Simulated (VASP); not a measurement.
# Geometry relaxation, with input and output: LiPd (part 3 of 3)

LiPd (slab, 6 atoms in the cell); Kohn-Sham DFT of a periodic cell, PBE with ULG, VASP PAW PBE potentials, minimal, release 54, no spin polarisation (VASP 6.6.1); cutoff 500 eV, 11×11×1 k-mesh, fermi-dirac of 0.02 eV. The structure derives from an entry of the Crystallography Open Database. It belongs to a series of runs on one base structure; here: the (0 0 1) slab of LiPd, cut from the database cell, not relaxed.

Geometry of the input (Å; fractional positions):
```
2.7670  -0.0000  0.0000
-1.3835  2.3963  0.0000
0.0000  0.0000  25.3725
Pd 0.0000  0.0000  0.2956
Pd 0.0000  0.0000  0.4591
Pd 0.0000  0.0000  0.6226
Li 0.6667  0.3333  0.3774
Li 0.6667  0.3333  0.5409
Li 0.6667  0.3333  0.7044
```

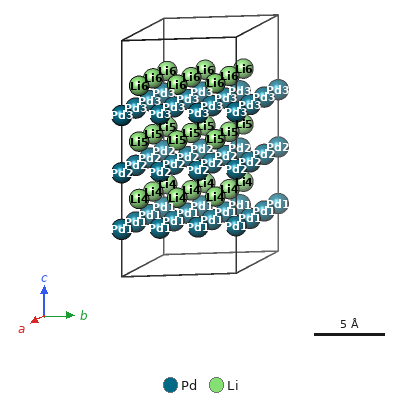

**Figure 1.** The geometry at step 5, counting from 0 (spheres-only view of the 3 × 3 repeat of the cell, with the vacuum cut short, seen slightly off an axis; atoms are numbered from 1 in the order of the input).

Parts of OUTCAR, continued:
```
 -----------------------------------------------------------------------------------
    total drift:                               -0.000000      0.000000      0.000125

  FREE ENERGIE OF THE ION-ELECTRON SYSTEM (eV)
  ---------------------------------------------------
  free  energy   TOTEN  =       -22.9752899305 eV

  energy  without entropy=      -22.9708798040  energy(sigma->0) =      -22.97308487

--------------------------------------- Ionic step        9  -------------------------------------------

 number of electron      32.9999988 magnetization

------------------------ aborting loop because EDIFF is reached ----------------------------------------

  ULGs method for vdW energy calculation

  Number of pair interactions contributing to vdW energy:   63711

  Edisp (eV):   -0.05559

  FORCE on cell =-STRESS in cart. coord.  units (eV):
  Direction    XX          YY          ZZ          XY          YZ          ZX
  --------------------------------------------------------------------------------------
  Ewald    8367.25812  8367.25812-10038.43687    -0.00000    -0.00000    -0.00000
  Hartree  8993.54807  8993.54807 -8742.55309    -0.00000    -0.00000    -0.00000
  E(xc)    -163.33424  -163.33425  -165.44833    -0.00000     0.00000    -0.00000
  Local  -17867.37409-17867.37406 18261.53992     0.00003    -0.00000     0.00000
  n-local    -5.40823   -10.18452    -7.99751   -16.93879     0.03188    -0.09217
  augment   220.58327   220.58323   225.99893    -0.00003     0.00000     0.00000
  Kinetic   419.21993   416.61510   427.19229    -3.71803     0.05334    -0.37818
  Fock        0.00000     0.00000     0.00000     0.00000     0.00000     0.00000
  vdW        -0.07701    -0.07701    -0.06433    -0.00000    -0.00000    -0.00000
  -------------------------------------------------------------------------------------
  Total       0.62043     0.62043     0.12620     0.00000     0.00000     0.00000
  in kB       5.90873     5.90873     1.20187     0.00000     0.00000     0.00000
  external pressure =        4.34 kB  Pullay stress =        0.00 kB

 VOLUME and BASIS-vectors are now :
 -----------------------------------------------------------------------------
  energy-cutoff  :      500.00
  volume of cell :      168.23
      direct lattice vectors                 reciprocal lattice vectors
     2.766999007  0.000000000  0.000000000     0.361402370  0.208655756  0.000000000
    -1.383499504  2.396291433  0.000000000     0.000000000  0.417311512  0.000000000
     0.000000000  0.000000000 25.372500000     0.000000000  0.000000000  0.039412750

 POSITION                                       TOTAL-FORCE (eV/Angst)
 -----------------------------------------------------------------------------------
      0.00000      0.00000      7.50013         0.000000      0.000000     -0.006064
      2.76700      0.00000     11.66788        -0.000000      0.000000     -0.002272
      0.00000      0.00000     15.85488         0.000000      0.000000      0.019307
      1.38350      0.79876      9.52693        -0.000000      0.000000     -0.005999
      1.38350      0.79876     13.73698         0.000000     -0.000000     -0.009119
      1.38350      0.79876     17.83069         0.000000      0.000000      0.004147
 -----------------------------------------------------------------------------------
    total drift:                               -0.000000      0.000000      0.000612

  FREE ENERGIE OF THE ION-ELECTRON SYSTEM (eV)
  ---------------------------------------------------
  free  energy   TOTEN  =       -22.9754634112 eV

  energy  without entropy=      -22.9710689697  energy(sigma->0) =      -22.97326619

--------------------------------------- Ionic step       10  -------------------------------------------

 number of electron      32.9999988 magnetization

 dipolmoment           0.000000      0.000000     -0.051446 electrons x Angstroem

 Free energy of the ion-electron system (eV)
  ---------------------------------------------------
  Ewald energy   TEWEN  =      6688.24494236
  -Hartree energ DENC   =     -9236.69288780
  -exchange      EXHF   =         0.00000000
  -V(xc)+E(xc)   XCENC  =      -100.95104782
  PAW double counting   =      2858.43008046    -2661.65772274
  entropy T*S    EENTRO =        -0.00442031
  eigenvalues    EBANDS =       -53.81577744
  Solvation  Ediel_sol  =         0.00000000
  ext. energy  EPLUGINS =         0.00000000
  ---------------------------------------------------
  free energy    TOTEN  =       -22.91995962 eV

  energy without entropy =      -22.91553931  energy(sigma->0) =      -22.91774947

 E-fermi :   0.7502     XC(G=0):  -5.9760     alpha+bet : -7.0560

 val. band max:        0.7315952714   @ k =   0.4545   0.0000   0.0000
 cond. band min:       0.7550413554   @ k =   0.3636   0.0000   0.0000
 fundamental gap:      0.0234460840
 Fermi energy:         0.7502206036

 k-point     1 :       0.0000    0.0000    0.0000
  band No.  band energies     occupation
      1      -5.0096      2.00000
      2      -4.7683      2.00000
      3      -4.2667      2.00000
      4      -2.9708      2.00000
      5      -2.5643      2.00000
      6      -1.7861      2.00000
      7      -1.7584      2.00000
      8      -1.7584      2.00000
      9      -1.6871      2.00000
     10      -1.6871      2.00000
     11      -1.5061      2.00000
     12      -1.5061      2.00000
     13      -0.9253      2.00000
     14      -0.3387      2.00000
     15      -0.3387      2.00000
     16      -0.2158      2.00000
     17      -0.2158      2.00000
     18       0.2216      2.00000
     19       0.2216      2.00000
     20       0.2683      2.00000

 k-point     2 :       0.0909    0.0000    0.0000
  band No.  band energies     occupation
      1      -4.7546      2.00000
      2      -4.5039      2.00000
      3      -4.0022      2.00000
      4      -2.8888      2.00000
      5      -2.4944      2.00000
      6      -1.8727      2.00000
      7      -1.8066      2.00000
      8      -1.7987      2.00000
      9      -1.6144      2.00000
     10      -1.5911      2.00000
     11      -1.5204      2.00000
     12      -1.3398      2.00000
     13      -1.1287      2.00000
     14      -0.7528      2.00000
     15      -0.3817      2.00000
     16      -0.2575      2.00000
     17      -0.2301      2.00000
     18      -0.1926      2.00000
     19       0.1820      2.00000
     20       0.7855      0.29279

 k-point     3 :       0.1818    0.0000    0.0000
  band No.  band energies     occupation
      1      -4.0881      2.00000
      2      -3.8259      2.00000
      3      -3.3564      2.00000
      4      -2.6943      2.00000
      5      -2.3481      2.00000
      6      -2.0698      2.00000
      7      -2.0355      2.00000
      8      -1.9562      2.00000
      9      -1.7464      2.00000
     10      -1.5168      2.00000
     11      -1.2079      2.00000
     12      -1.1193      2.00000
     13      -1.0504      2.00000
     14      -0.8717      2.00000
     15      -0.7911      2.00000
     16      -0.4955      2.00000
     17      -0.3676      2.00000
     18       0.0774      2.00000
     19       0.2016      2.00000
     20       1.5589      0.00000

 k-point     4 :       0.2727    0.0000    0.0000
  band No.  band energies     occupation
      1      -3.5428      2.00000
      2      -3.3862      2.00000
      3      -3.0708      2.00000
      4      -2.6007      2.00000
      5      -2.4552      2.00000
      6      -2.3649      2.00000
      7      -1.8787      2.00000
      8      -1.5937      2.00000
      9      -1.5402      2.00000
     10      -1.4297      2.00000
     11      -1.1385      2.00000
     12      -0.6514      2.00000
     13      -0.6422      2.00000
     14      -0.5096      2.00000
     15      -0.4388      2.00000
     16      -0.3745      2.00000
     17      -0.2032      2.00000
     18      -0.0524      2.00000
     19       0.9036      0.00093
     20       2.4273      0.00000

 k-point     5 :       0.3636    0.0000    0.0000
  band No.  band energies     occupation
      1      -3.6342      2.00000
      2      -3.5315      2.00000
      3      -3.2790      2.00000
      4      -2.9008      2.00000
      5      -2.7097      2.00000
      6      -2.2168      2.00000
      7      -2.0213      2.00000
      8      -1.5010      2.00000
      9      -0.7725      2.00000
     10      -0.7466      2.00000
     11      -0.6350      2.00000
     12      -0.1967      2.00000
     13      -0.1794      2.00000
     14       0.0846      2.00000
     15       0.2642      2.00000
     16       0.3253      2.00000
     17       0.4980      1.99999
     18       0.7550      0.88006
     19       1.7868      0.00000
     20       3.3328      0.00000

 [... the levels of 10 k-points are left out ...]

 k-point    16 :       0.3636    0.2727    0.0000
  band No.  band energies     occupation
      1      -2.5668      2.00000
      2      -2.4465      2.00000
      3      -2.3669      2.00000
      4      -2.3209      2.00000
      5      -2.0953      2.00000
      6      -1.9741      2.00000
      7      -1.9040      2.00000
      8      -1.7621      2.00000
      9      -1.6105      2.00000
     10      -1.5568      2.00000
     11      -1.4787      2.00000
     12      -1.2596      2.00000
     13      -1.1845      2.00000
     14      -1.1473      2.00000
     15      -0.4493      2.00000
     16       3.5426      0.00000
     17       3.8061      0.00000
     18       4.2031      0.00000
     19       4.7769      0.00000
     20       5.1242      0.00000

------------------------ aborting loop because EDIFF is reached ----------------------------------------

 vacuum level on the upper side and lower side of the slab       (xc-potential included)        -0.878         0.505

  ULGs method for vdW energy calculation

  Number of pair interactions contributing to vdW energy:   63711

  Edisp (eV):   -0.05557

  FORCE on cell =-STRESS in cart. coord.  units (eV):
  Direction    XX          YY          ZZ          XY          YZ          ZX
  --------------------------------------------------------------------------------------
  Ewald    8359.41608  8359.41608-10030.58785    -0.00000    -0.00000    -0.00000
  Hartree  8985.70448  8985.70448 -8734.71457    -0.00000    -0.00000    -0.00000
  E(xc)    -163.33188  -163.33188  -165.44547    -0.00000     0.00000    -0.00000
  Local  -17851.68471-17851.68468 18245.84963     0.00003    -0.00000     0.00000
  n-local    -5.41212   -10.18629    -8.00585   -16.93746     0.03260    -0.09153
  augment   220.58353   220.58349   225.99964    -0.00003    -0.00000     0.00000
  Kinetic   419.21398   416.60628   427.18097    -3.71824     0.05433    -0.37761
  Fock        0.00000     0.00000     0.00000     0.00000     0.00000     0.00000
  vdW        -0.07699    -0.07699    -0.06430    -0.00000    -0.00000    -0.00000
  -------------------------------------------------------------------------------------
  Total       0.61661     0.61661     0.10738     0.00000     0.00000    -0.00000
  in kB       5.87231     5.87231     1.02262     0.00000     0.00000    -0.00000
  external pressure =        4.26 kB  Pullay stress =        0.00 kB

 VOLUME and BASIS-vectors are now :
 -----------------------------------------------------------------------------
  energy-cutoff  :      500.00
  volume of cell :      168.23
      direct lattice vectors                 reciprocal lattice vectors
     2.766999007  0.000000000  0.000000000     0.361402370  0.208655756  0.000000000
    -1.383499504  2.396291433  0.000000000     0.000000000  0.417311512  0.000000000
     0.000000000  0.000000000 25.372500000     0.000000000  0.000000000  0.039412750

 POSITION                                       TOTAL-FORCE (eV/Angst)
 -----------------------------------------------------------------------------------
     -1.38350      2.39629      7.49780         0.000000     -0.000000     -0.004445
     -0.00000      0.00000     11.66843        -0.000000     -0.000000     -0.007090
     -1.38350      2.39629     15.85756        -0.000000     -0.000000      0.009847
      1.38350      0.79876      9.52549        -0.000000      0.000000     -0.005104
      1.38350      0.79876     13.73661        -0.000000     -0.000000     -0.001618
      1.38350      0.79876     17.83160        -0.000000     -0.000000      0.008409
 -----------------------------------------------------------------------------------
    total drift:                               -0.000000      0.000000      0.000915

  FREE ENERGIE OF THE ION-ELECTRON SYSTEM (eV)
  ---------------------------------------------------
  free  energy   TOTEN  =       -22.9755276862 eV

  energy  without entropy=      -22.9711073773  energy(sigma->0) =      -22.97331753

 reached required accuracy - stopping structural energy minimisation

 vacuum level on the upper side and lower side of the slab         4.285         5.701
```

CONTCAR:
```
LiPd
   1.00000000000000
     2.7669990073999999    0.0000000000000000    0.0000000000000000
    -1.3834995037000000    2.3962914327000000    0.0000000000000000
     0.0000000000000000    0.0000000000000000   25.3724999999999987
  Pd              Li
     3     3
Direct
     0.0000000000000000    1.0000000000000000    0.2955090559146491
     0.0000000000000000    0.0000000000000000    0.4598847534157414
     0.0000000000000000    1.0000000000000000    0.6249901426009324
     0.6666666667000030    0.3333333333999988    0.3754257997959379
     0.6666666667000030    0.3333333333999988    0.5413977571737630
     0.6666666667000030    0.3333333333999988    0.7027924910989761

  0.00000000E+00  0.00000000E+00  0.00000000E+00
  0.00000000E+00  0.00000000E+00  0.00000000E+00
  0.00000000E+00  0.00000000E+00  0.00000000E+00
  0.00000000E+00  0.00000000E+00  0.00000000E+00
  0.00000000E+00  0.00000000E+00  0.00000000E+00
  0.00000000E+00  0.00000000E+00  0.00000000E+00
```

Trajectory as extended XYZ (Å, eV, eV/Å), 10 frames, from step=0 to step=9:
```
6
Lattice="2.7670 0.0000 0.0000 -1.3835 2.3963 0.0000 0.0000 0.0000 25.3725" Properties=species:S:1:pos:R:3:forces:R:3 step=0 energy=-22.95383
Pd    0.0000    0.0000    7.5000    0.0000   0.0000   0.0978
Pd    0.0000    0.0000   11.6490    0.0000   0.0000   0.1245
Pd    0.0000    0.0000   15.7980    0.0000   0.0000   0.3309
Li    1.3835    0.7988    9.5745    0.0000   0.0000  -0.2477
Li    1.3835    0.7988   13.7235    0.0000   0.0000  -0.0795
Li    1.3835    0.7988   17.8725    0.0000   0.0000  -0.2260
6
Lattice="2.7670 0.0000 0.0000 -1.3835 2.3963 0.0000 0.0000 0.0000 25.3725" Properties=species:S:1:pos:R:3:forces:R:3 step=1 energy=-22.96422
Pd    1.3835    2.3963    7.5047    0.0000   0.0000   0.0623
Pd   -1.3835    2.3963   11.6550    0.0000   0.0000   0.0715
Pd   -1.3835    2.3963   15.8140    0.0000   0.0000   0.2366
Li    1.3835    0.7988    9.5625    0.0000   0.0000  -0.1744
Li    1.3835    0.7988   13.7197    0.0000   0.0000  -0.0244
Li    1.3835    0.7988   17.8616    0.0000   0.0000  -0.1716
6
Lattice="2.7670 0.0000 0.0000 -1.3835 2.3963 0.0000 0.0000 0.0000 25.3725" Properties=species:S:1:pos:R:3:forces:R:3 step=2 energy=-22.97383
Pd    0.0000    0.0000    7.5157    0.0000   0.0000  -0.0288
Pd    0.0000    0.0000   11.6690    0.0000   0.0000  -0.0476
Pd    0.0000    0.0000   15.8511    0.0000   0.0000   0.0064
Li    1.3835    0.7988    9.5347    0.0000   0.0000  -0.0027
Li    1.3835    0.7988   13.7107    0.0000   0.0000   0.0998
Li    1.3835    0.7988   17.8362    0.0000   0.0000  -0.0271
6
Lattice="2.7670 0.0000 0.0000 -1.3835 2.3963 0.0000 0.0000 0.0000 25.3725" Properties=species:S:1:pos:R:3:forces:R:3 step=3 energy=-22.97385
Pd    0.0000    0.0000    7.5152    0.0000   0.0000  -0.0245
Pd    0.0000    0.0000   11.6684    0.0000   0.0000  -0.0429
Pd    0.0000    0.0000   15.8496    0.0000   0.0000   0.0158
Li    1.3835    0.7988    9.5359    0.0000   0.0000  -0.0103
Li    1.3835    0.7988   13.7111    0.0000   0.0000   0.0944
Li    1.3835    0.7988   17.8373    0.0000   0.0000  -0.0325
6
Lattice="2.7670 0.0000 0.0000 -1.3835 2.3963 0.0000 0.0000 0.0000 25.3725" Properties=species:S:1:pos:R:3:forces:R:3 step=4 energy=-22.97459
Pd    1.3835    2.3963    7.5139    0.0000   0.0000  -0.0265
Pd    1.3835    2.3963   11.6659    0.0000   0.0000  -0.0207
Pd   -1.3835    2.3963   15.8518    0.0000   0.0000   0.0092
Li    1.3835    0.7988    9.5343    0.0000   0.0000  -0.0097
Li    1.3835    0.7988   13.7174    0.0000   0.0000   0.0652
Li    1.3835    0.7988   17.8342    0.0000   0.0000  -0.0175
6
Lattice="2.7670 0.0000 0.0000 -1.3835 2.3963 0.0000 0.0000 0.0000 25.3725" Properties=species:S:1:pos:R:3:forces:R:3 step=5 energy=-22.97499
Pd    0.0000    0.0000    7.5099    0.0000   0.0000  -0.0309
Pd    0.0000    0.0000   11.6584    0.0000   0.0000   0.0459
Pd    0.0000    0.0000   15.8585    0.0000   0.0000  -0.0160
Li    1.3835    0.7988    9.5297    0.0000   0.0000  -0.0089
Li    1.3835    0.7988   13.7357    0.0000   0.0000  -0.0199
Li    1.3835    0.7988   17.8253    0.0000   0.0000   0.0299
6
Lattice="2.7670 0.0000 0.0000 -1.3835 2.3963 0.0000 0.0000 0.0000 25.3725" Properties=species:S:1:pos:R:3:forces:R:3 step=6 energy=-22.97514
Pd    0.0000    0.0000    7.5113    0.0000   0.0000  -0.0292
Pd    0.0000    0.0000   11.6610    0.0000   0.0000   0.0243
Pd    0.0000    0.0000   15.8562    0.0000   0.0000  -0.0079
Li    1.3835    0.7988    9.5313    0.0000   0.0000  -0.0093
Li    1.3835    0.7988   13.7294    0.0000   0.0000   0.0097
Li    1.3835    0.7988   17.8284    0.0000   0.0000   0.0124
6
Lattice="2.7670 0.0000 0.0000 -1.3835 2.3963 0.0000 0.0000 0.0000 25.3725" Properties=species:S:1:pos:R:3:forces:R:3 step=7 energy=-22.97529
Pd    1.3835    2.3963    7.5082    0.0000   0.0000  -0.0230
Pd    0.0000    0.0000   11.6629    0.0000   0.0000   0.0169
Pd   -1.3835    2.3963   15.8558    0.0000   0.0000  -0.0004
Li    1.3835    0.7988    9.5301    0.0000   0.0000  -0.0083
Li    1.3835    0.7988   13.7315    0.0000   0.0000   0.0048
Li    1.3835    0.7988   17.8290    0.0000   0.0000   0.0100
6
Lattice="2.7670 0.0000 0.0000 -1.3835 2.3963 0.0000 0.0000 0.0000 25.3725" Properties=species:S:1:pos:R:3:forces:R:3 step=8 energy=-22.97546
Pd    0.0000    0.0000    7.5001    0.0000   0.0000  -0.0061
Pd    2.7670    0.0000   11.6679    0.0000   0.0000  -0.0023
Pd    0.0000    0.0000   15.8549    0.0000   0.0000   0.0193
Li    1.3835    0.7988    9.5269    0.0000   0.0000  -0.0060
Li    1.3835    0.7988   13.7370    0.0000   0.0000  -0.0091
Li    1.3835    0.7988   17.8307    0.0000   0.0000   0.0041
6
Lattice="2.7670 0.0000 0.0000 -1.3835 2.3963 0.0000 0.0000 0.0000 25.3725" Properties=species:S:1:pos:R:3:forces:R:3 step=9 energy=-22.97553
Pd   -1.3835    2.3963    7.4978    0.0000   0.0000  -0.0044
Pd    0.0000    0.0000   11.6684    0.0000   0.0000  -0.0071
Pd   -1.3835    2.3963   15.8576    0.0000   0.0000   0.0098
Li    1.3835    0.7988    9.5255    0.0000   0.0000  -0.0051
Li    1.3835    0.7988   13.7366    0.0000   0.0000  -0.0016
Li    1.3835    0.7988   17.8316    0.0000   0.0000   0.0084
```

Key numbers:

```csv
quantity,value
outcome,converged
electrons treated,33
free energy,−22.9755 eV
dispersion energy,−0.0556 eV
Fermi energy,0.750 eV
gap on the k-point mesh,none (metallic)
final volume,168.23 Å³
largest force (length of the vector) at the end,0.010 eV/Å
hardware,"1 thread of Intel Xeon @ 2.90GHz (Ice Lake), 128 GiB of memory available, shared host"
wall time,9.1 min
peak memory,0.29 GiB
```

A second look at the settings:

There is a warning in the output of the VASP run above:

```
Your highest band is occupied at some k-points! Unless you are
performing a calculation for an insulator or semiconductor, without
unoccupied bands, you have included TOO FEW BANDS!! Please increase
the parameter NBANDS in file INCAR to ensure that the highest band
is unoccupied at all k-points. It is always recommended to include
a few unoccupied bands to accelerate the convergence of
molecular-dynamics runs (even for insulators or semiconductors),
since the presence of unoccupied bands improves wavefunction
prediction and helps to suppress 'band-crossings'.
```

With 20 bands the highest one wasn't always empty. A run without an empty band can't tell whether further states should be occupied, and if they should, its results are off.

So the calculation was run again with this line in the INCAR, and nothing else changed:

```
NBANDS = 28
```

The warning no longer appears.

|  | first run | second run |
| --- | --- | --- |
| energy per atom, σ → 0 (eV) | -3.8289 | -3.8289 |
| pressure (GPa) | 0.43 | 0.42 |

Here the values hardly move, which could only be known by checking.

Both runs used VASP 6.6.1, the later one in a build with local bug fixes. The second took 198 s on one core of an Intel Xeon 6975P-C, on a shared host.

The calculation was launched with:

```sh
cat potpaw_PBE.54/Pd/POTCAR potpaw_PBE.54/Li/POTCAR > POTCAR
mpirun -np 1 vasp_std > vasp.out
```
